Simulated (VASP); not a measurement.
## Ga₂PN: geometry relaxation (part 5 of 5)

The same run, continued: Ga₂PN (P1, 8 atoms in the cell); Kohn-Sham DFT of a periodic cell, PBE, VASP PAW PBE potentials, recommended, no spin polarisation (VASP 6.6.1); cutoff 520 eV, 6×6×3 k-mesh, Gaussian smearing of 0.15 eV. The structure was built on a prototype by a generator; it need not be a known phase.

Geometry of the input (Å; fractional positions):
```
3.5601  0.0302  -0.0058
0.0302  3.5088  0.0066
-0.0161  0.0180  9.9650
Ga 0.9750  0.0317  0.3062
Ga 0.9866  0.9432  0.7013
Ga 0.4820  0.4682  0.4882
Ga 0.4676  0.4865  0.9828
P  0.9810  0.4622  0.8561
P  0.4811  0.0145  0.1608
N  0.9846  0.4965  0.3927
N  0.5046  0.0571  0.5878
```

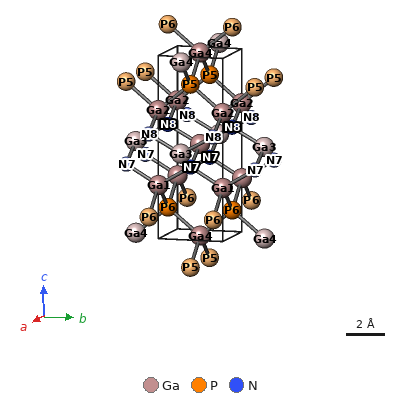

The geometry at step 20, counting from 0 (ball-and-stick view of the cell of the calculation, seen slightly off an axis; neighbours outside the cell are drawn fainter; atoms are numbered from 1 in the order of the input).

Trajectory as extended XYZ, continued
```
8
Lattice="3.5987 -0.0013 -0.0019 -0.0012 3.5967 0.0153 -0.0042 0.0407 9.8509" Properties=species:S:1:pos:R:3:forces:R:3 step=7 energy=-40.99309
Ga    3.5280    0.0499    2.8917    0.0241  -0.0492  -0.0361
Ga    3.5598    3.5267    6.9094   -0.0766   0.2072   0.0682
Ga    1.7452    1.8287    4.8953   -0.0360  -0.1037   0.0022
Ga    1.7113    1.8334    9.8373    0.0338  -0.0106  -0.0409
P     3.5158    1.7284    8.3798    0.0247   0.1493  -0.0958
P     1.7235    3.5958    1.4498    0.0416  -0.0188  -0.0421
N     3.5399    1.8402    3.9258   -0.0043  -0.1122   0.0271
N     1.7489    3.6107    5.8677   -0.0073  -0.0619   0.1173
8
Lattice="3.5996 -0.0018 -0.0016 -0.0016 3.6004 0.0178 -0.0031 0.0475 9.8591" Properties=species:S:1:pos:R:3:forces:R:3 step=8 energy=-40.99552
Ga    3.5296    0.0519    2.8967    0.0285  -0.0852  -0.1054
Ga    3.5597    3.5409    6.9233   -0.0688   0.1794  -0.0082
Ga    1.7455    1.8266    4.8993   -0.0305  -0.0015   0.0745
Ga    1.7149    1.8411    9.8432   -0.0017   0.0215  -0.0078
P     3.5167    1.7414    8.3856    0.0458   0.1293  -0.0601
P     1.7250    3.6000    1.4490    0.0332  -0.0451   0.0122
N     3.5409    1.8386    3.9318   -0.0056  -0.0687   0.0109
N     1.7478    3.6202    5.8791   -0.0010  -0.1296   0.0839
8
Lattice="3.5872 -0.0012 -0.0021 -0.0011 3.5915 0.0124 -0.0046 0.0329 9.8465" Properties=species:S:1:pos:R:3:forces:R:3 step=9 energy=-41.00582
Ga    3.5191    0.0439    2.8890    0.0324  -0.1081  -0.0438
Ga    3.5421    3.5378    6.9134   -0.0479   0.0866  -0.0698
Ga    1.7370    1.8081    4.8927   -0.0114  -0.0029   0.0699
Ga    1.7101    1.8226    9.8237    0.0052  -0.0372  -0.0065
P     3.5055    1.7376    8.3660    0.0212   0.1482   0.0454
P     1.7225    3.5865    1.4376    0.0168   0.0076   0.0013
N     3.5281    1.8194    3.9252   -0.0108  -0.0108  -0.0206
N     1.7397    3.5978    5.8743   -0.0056  -0.0834   0.0242
8
Lattice="3.5846 -0.0011 -0.0022 -0.0010 3.5896 0.0113 -0.0049 0.0298 9.8438" Properties=species:S:1:pos:R:3:forces:R:3 step=10 energy=-41.00677
Ga    3.5169    0.0422    2.8874    0.0323  -0.1207  -0.0401
Ga    3.5384    3.5371    6.9113   -0.0456   0.0652  -0.0762
Ga    1.7352    1.8041    4.8913   -0.0120   0.0022   0.0711
Ga    1.7091    1.8186    9.8196    0.0094  -0.0455  -0.0027
P     3.5031    1.7368    8.3619    0.0218   0.1598   0.0661
P     1.7220    3.5836    1.4352    0.0143   0.0161  -0.0038
N     3.5254    1.8153    3.9238   -0.0126  -0.0016  -0.0276
N     1.7380    3.5931    5.8732   -0.0076  -0.0755   0.0132
8
Lattice="3.5794 -0.0009 -0.0024 -0.0008 3.5858 0.0090 -0.0055 0.0236 9.8385" Properties=species:S:1:pos:R:3:forces:R:3 step=11 energy=-41.00739
Ga    3.5124    0.0388    2.8842    0.0338  -0.1416  -0.0319
Ga    3.5310    3.5358    6.9071   -0.0348   0.0079  -0.1078
Ga    1.7316    1.7963    4.8885   -0.0138   0.0092   0.0864
Ga    1.7070    1.8108    9.8113    0.0114  -0.0605  -0.0026
P     3.4983    1.7352    8.3536    0.0224   0.1731   0.1063
P     1.7209    3.5779    1.4304    0.0050   0.0452  -0.0011
N     3.5200    1.8072    3.9210   -0.0145   0.0227  -0.0385
N     1.7346    3.5836    5.8712   -0.0094  -0.0560  -0.0109
8
Lattice="3.5795 0.0001 -0.0019 0.0002 3.5848 0.0076 -0.0039 0.0195 9.8557" Properties=species:S:1:pos:R:3:forces:R:3 step=12 energy=-41.01316
Ga    3.5162    0.0274    2.8856    0.0113  -0.0867   0.0061
Ga    3.5277    3.5438    6.9151   -0.0147   0.0602   0.0065
Ga    1.7307    1.7901    4.9034   -0.0115  -0.0337  -0.0020
Ga    1.7113    1.8034    9.8252    0.0108   0.0016   0.0390
P     3.5027    1.7509    8.3705    0.0144   0.0463   0.0205
P     1.7245    3.5776    1.4290    0.0184  -0.0036  -0.0145
N     3.5200    1.8011    3.9265   -0.0083   0.0053  -0.0092
N     1.7348    3.5740    5.8851   -0.0204   0.0106  -0.0464
8
Lattice="3.5795 0.0004 -0.0017 0.0006 3.5845 0.0070 -0.0034 0.0180 9.8619" Properties=species:S:1:pos:R:3:forces:R:3 step=13 energy=-41.01408
Ga    3.5176    0.0233    2.8861    0.0038  -0.0720   0.0158
Ga    3.5266    3.5467    6.9180   -0.0104   0.0827   0.0459
Ga    1.7304    1.7878    4.9088   -0.0051  -0.0302  -0.0423
Ga    1.7128    1.8007    9.8302    0.0139   0.0081   0.0471
P     3.5043    1.7566    8.3765    0.0134   0.0099  -0.0005
P     1.7258    3.5776    1.4285    0.0185  -0.0256  -0.0132
N     3.5200    1.7989    3.9285   -0.0078  -0.0042   0.0032
N     1.7348    3.5706    5.8902   -0.0263   0.0313  -0.0560
8
Lattice="3.5795 0.0012 -0.0012 0.0013 3.5838 0.0060 -0.0022 0.0150 9.8742" Properties=species:S:1:pos:R:3:forces:R:3 step=14 energy=-41.01456
Ga    3.5203    0.0152    2.8871   -0.0171  -0.0643   0.0282
Ga    3.5243    3.5524    6.9237   -0.0147   0.0911   0.1259
Ga    1.7298    1.7834    4.9195    0.0074  -0.0513  -0.1103
Ga    1.7159    1.7954    9.8401    0.0134   0.0548   0.0691
P     3.5074    1.7678    8.3886    0.0146  -0.0383  -0.0530
P     1.7284    3.5774    1.4275    0.0277  -0.0558  -0.0089
N     3.5200    1.7946    3.9324   -0.0001  -0.0159   0.0269
N     1.7350    3.5637    5.9002   -0.0312   0.0797  -0.0778
8
Lattice="3.5915 0.0015 -0.0002 0.0017 3.5870 0.0012 0.0008 0.0019 9.9042" Properties=species:S:1:pos:R:3:forces:R:3 step=15 energy=-41.01542
Ga    3.5368    3.5852    2.8960   -0.0186  -0.0128   0.0329
Ga    3.5330    3.5614    6.9450    0.0056   0.0128   0.0502
Ga    1.7357    1.7721    4.9328    0.0082   0.0026  -0.0939
Ga    1.7276    1.7840    9.8694    0.0065   0.0060  -0.0005
P     3.5251    1.7733    8.4121   -0.0041  -0.0501   0.0131
P     1.7387    3.5766    1.4246    0.0175  -0.0135   0.0410
N     3.5322    1.7860    3.9434    0.0086  -0.0386   0.0076
N     1.7397    3.5575    5.9141   -0.0237   0.0936  -0.0504
8
Lattice="3.5866 0.0014 -0.0006 0.0015 3.5857 0.0032 -0.0004 0.0073 9.8920" Properties=species:S:1:pos:R:3:forces:R:3 step=16 energy=-41.01611
Ga    3.5291    0.0051    2.8916   -0.0160  -0.0642   0.0163
Ga    3.5295    3.5577    6.9363   -0.0159   0.0640   0.0977
Ga    1.7333    1.7767    4.9274    0.0009  -0.0299  -0.0966
Ga    1.7228    1.7886    9.8574    0.0211   0.0200   0.0266
P     3.5179    1.7710    8.4025    0.0100  -0.0367  -0.0148
P     1.7345    3.5769    1.4258    0.0198  -0.0255   0.0198
N     3.5273    1.7895    3.9389    0.0058  -0.0223   0.0137
N     1.7378    3.5600    5.9084   -0.0257   0.0945  -0.0627
8
Lattice="3.5872 0.0009 0.0007 0.0011 3.5799 -0.0011 0.0031 -0.0043 9.8829" Properties=species:S:1:pos:R:3:forces:R:3 step=17 energy=-41.01737
Ga    3.5322    3.5697    2.8886   -0.0053  -0.0089   0.0356
Ga    3.5278    3.5557    6.9343    0.0215  -0.0348  -0.0800
Ga    1.7342    1.7623    4.9167    0.0014   0.0391  -0.0151
Ga    1.7291    1.7750    9.8490    0.0023  -0.0339  -0.0286
P     3.5236    1.7652    8.3928    0.0023   0.0178   0.0819
P     1.7380    3.5666    1.4201   -0.0087   0.0198   0.0521
N     3.5286    1.7772    3.9354    0.0031  -0.0470  -0.0338
N     1.7364    3.5508    5.8965   -0.0165   0.0478  -0.0121
8
Lattice="3.5870 0.0011 0.0003 0.0012 3.5817 0.0002 0.0020 -0.0008 9.8857" Properties=species:S:1:pos:R:3:forces:R:3 step=18 energy=-41.01752
Ga    3.5317    3.5762    2.8905   -0.0008  -0.0270   0.0346
Ga    3.5283    3.5563    6.9349   -0.0016   0.0005  -0.0228
Ga    1.7339    1.7667    4.9200    0.0002   0.0119  -0.0523
Ga    1.7271    1.7792    9.8516    0.0134  -0.0123  -0.0098
P     3.5218    1.7670    8.3958    0.0037  -0.0035   0.0535
P     1.7369    3.5698    1.4218   -0.0002   0.0049   0.0422
N     3.5282    1.7810    3.9365    0.0039  -0.0373  -0.0194
N     1.7368    3.5537    5.9002   -0.0186   0.0628  -0.0261
8
Lattice="3.5871 0.0010 0.0004 0.0012 3.5811 -0.0002 0.0024 -0.0020 9.8848" Properties=species:S:1:pos:R:3:forces:R:3 step=19 energy=-41.01752
Ga    3.5319    3.5740    2.8899   -0.0036  -0.0079   0.0362
Ga    3.5281    3.5561    6.9347    0.0162  -0.0271  -0.0530
Ga    1.7340    1.7652    4.9189    0.0028   0.0335  -0.0304
Ga    1.7278    1.7777    9.8507    0.0028  -0.0235  -0.0184
P     3.5224    1.7664    8.3948    0.0021   0.0054   0.0652
P     1.7373    3.5687    1.4212   -0.0055   0.0089   0.0462
N     3.5283    1.7797    3.9361    0.0032  -0.0429  -0.0245
N     1.7367    3.5527    5.8989   -0.0181   0.0536  -0.0212
8
Lattice="3.5870 0.0010 0.0003 0.0012 3.5815 0.0001 0.0022 -0.0013 9.8853" Properties=species:S:1:pos:R:3:forces:R:3 step=20 energy=-41.01753
Ga    3.5318    3.5753    2.8902   -0.0020  -0.0290   0.0316
Ga    3.5282    3.5562    6.9349    0.0023  -0.0047  -0.0308
Ga    1.7339    1.7661    4.9195    0.0004   0.0171  -0.0471
Ga    1.7274    1.7786    9.8512    0.0121  -0.0153  -0.0129
P     3.5221    1.7667    8.3954    0.0034   0.0008   0.0591
P     1.7371    3.5693    1.4216   -0.0018   0.0079   0.0442
N     3.5283    1.7804    3.9363    0.0038  -0.0383  -0.0209
N     1.7368    3.5533    5.8996   -0.0183   0.0615  -0.0233
8
Lattice="3.5870 0.0010 0.0004 0.0012 3.5812 -0.0001 0.0023 -0.0017 9.8850" Properties=species:S:1:pos:R:3:forces:R:3 step=21 energy=-41.01753
Ga    3.5318    3.5745    2.8900   -0.0029  -0.0070   0.0325
Ga    3.5281    3.5562    6.9348    0.0136  -0.0267  -0.0461
Ga    1.7340    1.7656    4.9191    0.0029   0.0315  -0.0312
Ga    1.7276    1.7780    9.8509    0.0015  -0.0229  -0.0220
P     3.5223    1.7665    8.3950    0.0023   0.0033   0.0637
P     1.7372    3.5690    1.4214   -0.0050   0.0086   0.0463
N     3.5283    1.7800    3.9362    0.0038  -0.0393  -0.0230
N     1.7367    3.5529    5.8992   -0.0162   0.0525  -0.0202
8
Lattice="3.5870 0.0010 0.0004 0.0012 3.5814 -0.0000 0.0022 -0.0014 9.8852" Properties=species:S:1:pos:R:3:forces:R:3 step=22 energy=-41.01753
Ga    3.5318    3.5750    2.8902   -0.0038  -0.0330   0.0303
Ga    3.5282    3.5562    6.9348    0.0043   0.0014  -0.0290
Ga    1.7340    1.7659    4.9194    0.0009   0.0167  -0.0470
Ga    1.7275    1.7784    9.8511    0.0132  -0.0158  -0.0133
P     3.5221    1.7666    8.3953    0.0019   0.0031   0.0599
P     1.7371    3.5692    1.4215   -0.0019   0.0077   0.0444
N     3.5283    1.7803    3.9363    0.0041  -0.0408  -0.0216
N     1.7368    3.5531    5.8994   -0.0187   0.0608  -0.0238
8
Lattice="3.5839 0.0005 0.0002 0.0007 3.5842 0.0013 0.0017 0.0022 9.8781" Properties=species:S:1:pos:R:3:forces:R:3 step=23 energy=-41.01832
Ga    3.5280    3.5753    2.8906    0.0047  -0.0171   0.0202
Ga    3.5239    3.5626    6.9305    0.0102  -0.0077  -0.0163
Ga    1.7319    1.7689    4.9136   -0.0011   0.0401  -0.0020
Ga    1.7262    1.7825    9.8442    0.0006   0.0042   0.0465
P     3.5188    1.7717    8.3924    0.0023  -0.0025  -0.0100
P     1.7354    3.5723    1.4237   -0.0080  -0.0091   0.0074
N     3.5249    1.7801    3.9330   -0.0008  -0.0282  -0.0188
N     1.7332    3.5611    5.8949   -0.0080   0.0203  -0.0269
8
Lattice="3.5824 0.0003 0.0001 0.0005 3.5855 0.0019 0.0015 0.0039 9.8748" Properties=species:S:1:pos:R:3:forces:R:3 step=24 energy=-41.01836
Ga    3.5261    3.5755    2.8908    0.0066  -0.0191   0.0172
Ga    3.5219    3.5657    6.9285    0.0073  -0.0042  -0.0096
Ga    1.7309    1.7704    4.9109    0.0014   0.0473   0.0085
Ga    1.7256    1.7845    9.8410   -0.0026   0.0139   0.0740
P     3.5172    1.7740    8.3910    0.0028  -0.0024  -0.0392
P     1.7345    3.5738    1.4247   -0.0107  -0.0187  -0.0095
N     3.5233    1.7801    3.9315   -0.0025  -0.0198  -0.0153
N     1.7315    3.5649    5.8928   -0.0022   0.0030  -0.0260
8
Lattice="3.5831 0.0004 0.0001 0.0006 3.5849 0.0017 0.0016 0.0031 9.8763" Properties=species:S:1:pos:R:3:forces:R:3 step=25 energy=-41.01837
Ga    3.5270    3.5754    2.8907    0.0039  -0.0351   0.0309
Ga    3.5228    3.5643    6.9294    0.0064   0.0075  -0.0136
Ga    1.7313    1.7697    4.9121   -0.0019   0.0489  -0.0127
Ga    1.7258    1.7836    9.8424    0.0093   0.0045   0.0600
P     3.5179    1.7730    8.3916    0.0003  -0.0009  -0.0231
P     1.7349    3.5731    1.4243   -0.0101  -0.0142   0.0013
N     3.5240    1.7801    3.9322   -0.0025  -0.0223  -0.0164
N     1.7322    3.5632    5.8938   -0.0054   0.0117  -0.0264
8
Lattice="3.5842 -0.0004 -0.0000 -0.0003 3.5852 0.0014 0.0011 0.0023 9.8711" Properties=species:S:1:pos:R:3:forces:R:3 step=26 energy=-41.01885
Ga    3.5272    3.5714    2.8909    0.0024  -0.0171  -0.0086
Ga    3.5229    3.5643    6.9244    0.0078  -0.0072  -0.0035
Ga    1.7311    1.7715    4.9073   -0.0046   0.0235   0.0228
Ga    1.7264    1.7824    9.8398   -0.0161   0.0013   0.0090
P     3.5184    1.7721    8.3871    0.0096   0.0066  -0.0144
P     1.7342    3.5722    1.4242   -0.0023  -0.0102   0.0189
N     3.5244    1.7768    3.9285   -0.0020  -0.0053  -0.0008
N     1.7307    3.5648    5.8883    0.0053   0.0084  -0.0234
8
Lattice="3.5845 -0.0007 -0.0001 -0.0006 3.5853 0.0013 0.0010 0.0020 9.8694" Properties=species:S:1:pos:R:3:forces:R:3 step=27 energy=-41.01893
Ga    3.5272    3.5701    2.8910   -0.0007  -0.0110  -0.0195
Ga    3.5229    3.5643    6.9228    0.0050  -0.0095  -0.0013
Ga    1.7310    1.7721    4.9057   -0.0063   0.0194   0.0263
Ga    1.7266    1.7820    9.8390   -0.0101  -0.0050   0.0023
P     3.5185    1.7718    8.3857    0.0099   0.0083  -0.0122
P     1.7339    3.5719    1.4242   -0.0013  -0.0077   0.0234
N     3.5246    1.7757    3.9274   -0.0035  -0.0004   0.0037
N     1.7302    3.5654    5.8865    0.0072   0.0058  -0.0227
8
Lattice="3.5852 -0.0012 -0.0002 -0.0011 3.5855 0.0011 0.0007 0.0015 9.8661" Properties=species:S:1:pos:R:3:forces:R:3 step=28 energy=-41.01899
Ga    3.5274    3.5675    2.8911   -0.0062  -0.0100  -0.0397
Ga    3.5229    3.5644    6.9195    0.0012  -0.0092   0.0033
Ga    1.7308    1.7733    4.9026   -0.0046   0.0081   0.0432
Ga    1.7270    1.7813    9.8373   -0.0140  -0.0078  -0.0269
P     3.5188    1.7712    8.3827    0.0130   0.0139  -0.0069
P     1.7335    3.5713    1.4241    0.0021  -0.0087   0.0348
N     3.5248    1.7735    3.9250   -0.0044   0.0105   0.0138
N     1.7293    3.5664    5.8829    0.0129   0.0032  -0.0216
8
Lattice="3.5847 -0.0009 -0.0001 -0.0007 3.5853 0.0012 0.0009 0.0019 9.8684" Properties=species:S:1:pos:R:3:forces:R:3 step=29 energy=-41.01897
Ga    3.5273    3.5693    2.8910   -0.0025  -0.0286  -0.0138
Ga    3.5229    3.5643    6.9218    0.0042   0.0001  -0.0086
Ga    1.7309    1.7725    4.9048   -0.0093   0.0307   0.0175
Ga    1.7267    1.7818    9.8385   -0.0058  -0.0075   0.0066
P     3.5186    1.7716    8.3848    0.0103   0.0099  -0.0113
P     1.7338    3.5717    1.4242   -0.0005  -0.0109   0.0271
N     3.5246    1.7750    3.9266   -0.0047   0.0030   0.0063
N     1.7299    3.5657    5.8854    0.0083   0.0032  -0.0239
8
Lattice="3.5850 -0.0011 -0.0002 -0.0009 3.5854 0.0011 0.0008 0.0017 9.8672" Properties=species:S:1:pos:R:3:forces:R:3 step=30 energy=-41.01900
Ga    3.5273    3.5684    2.8911   -0.0015  -0.0094  -0.0342
Ga    3.5229    3.5644    6.9206    0.0023  -0.0078   0.0016
Ga    1.7309    1.7729    4.9036   -0.0078   0.0100   0.0375
Ga    1.7269    1.7815    9.8379   -0.0144  -0.0058  -0.0202
P     3.5187    1.7714    8.3837    0.0119   0.0117  -0.0090
P     1.7336    3.5715    1.4241    0.0011  -0.0101   0.0305
N     3.5247    1.7742    3.9258   -0.0040   0.0100   0.0125
N     1.7296    3.5661    5.8841    0.0124   0.0013  -0.0187
8
Lattice="3.5848 -0.0010 -0.0001 -0.0008 3.5854 0.0012 0.0008 0.0018 9.8678" Properties=species:S:1:pos:R:3:forces:R:3 step=31 energy=-41.01898
Ga    3.5273    3.5689    2.8910   -0.0004  -0.0335  -0.0172
Ga    3.5229    3.5644    6.9212    0.0036   0.0003  -0.0069
Ga    1.7309    1.7727    4.9042   -0.0091   0.0304   0.0202
Ga    1.7268    1.7817    9.8382   -0.0076  -0.0067   0.0006
P     3.5186    1.7715    8.3842    0.0112   0.0117  -0.0096
P     1.7337    3.5716    1.4241   -0.0008  -0.0109   0.0324
N     3.5247    1.7746    3.9262   -0.0049   0.0018   0.0065
N     1.7297    3.5659    5.8847    0.0081   0.0071  -0.0260
8
Lattice="3.5849 -0.0010 -0.0002 -0.0009 3.5854 0.0011 0.0008 0.0017 9.8674" Properties=species:S:1:pos:R:3:forces:R:3 step=32 energy=-41.01899
Ga    3.5273    3.5686    2.8911   -0.0011  -0.0141  -0.0301
Ga    3.5229    3.5644    6.9209    0.0028  -0.0060  -0.0003
Ga    1.7309    1.7728    4.9039   -0.0081   0.0139   0.0336
Ga    1.7268    1.7816    9.8380   -0.0127  -0.0058  -0.0154
P     3.5187    1.7714    8.3839    0.0115   0.0120  -0.0094
P     1.7336    3.5715    1.4241    0.0002  -0.0110   0.0303
N     3.5247    1.7744    3.9260   -0.0041   0.0094   0.0112
N     1.7296    3.5660    5.8844    0.0115   0.0017  -0.0198
8
Lattice="3.5861 -0.0014 -0.0005 -0.0013 3.5868 0.0005 -0.0002 0.0001 9.8649" Properties=species:S:1:pos:R:3:forces:R:3 step=33 energy=-41.01914
Ga    3.5278    3.5667    2.8888   -0.0078   0.0058   0.0099
Ga    3.5232    3.5644    6.9177   -0.0030   0.0014  -0.0057
Ga    1.7302    1.7745    4.9031    0.0044  -0.0100  -0.0040
Ga    1.7259    1.7800    9.8356    0.0067  -0.0108  -0.0080
P     3.5195    1.7712    8.3807   -0.0030   0.0019  -0.0021
P     1.7335    3.5715    1.4252   -0.0003   0.0039  -0.0083
N     3.5250    1.7734    3.9243   -0.0058   0.0046   0.0131
N     1.7294    3.5674    5.8799    0.0087   0.0033   0.0051
```

The PBE cell relaxation behind this (8 atoms in its input) took 12 min of wall time on 4 MPI ranks of Intel Xeon Platinum 8259CL (Skylake/Cascade Lake). The command was `mpirun -np 4 vasp_std > vasp.out`. The host was shared with other jobs, which can slow a run.

A closer look at the VASP input:

There is a warning in the output of the VASP run above:

```
You have a (more or less) 'small supercell' and for smaller cells
it is recommended to use the reciprocal-space projection scheme!
The real-space optimization is not efficient for small cells and it
is also less accurate ...
Therefore, set LREAL=.FALSE. in the INCAR file.
```

LREAL = Auto evaluates the projectors on a real-space grid. That approximation is meant to save time in large cells, and LREAL = .FALSE. avoids its error.

The run was repeated with this line in the INCAR, all else as before:

```
LREAL = .FALSE.
```

The warning no longer appears.

|  | first run | second run |
| --- | --- | --- |
| energy per atom, σ → 0 (eV) | -5.1274 | -5.1277 |
| relaxed length of the first cell vector (Å) | 3.586 | 3.586 |
| relaxed length of the second cell vector (Å) | 3.587 | 3.586 |
| relaxed length of the third cell vector (Å) | 9.865 | 9.866 |

Here the values hardly move, which could only be known by checking. The table's cell vectors are those of the input file, which needn't be the axes named or drawn above.

Both runs used VASP 6.6.1, the later one in a build with local bug fixes. The second took 14 min on one core of an Intel Xeon 6975P-C, on a shared host.
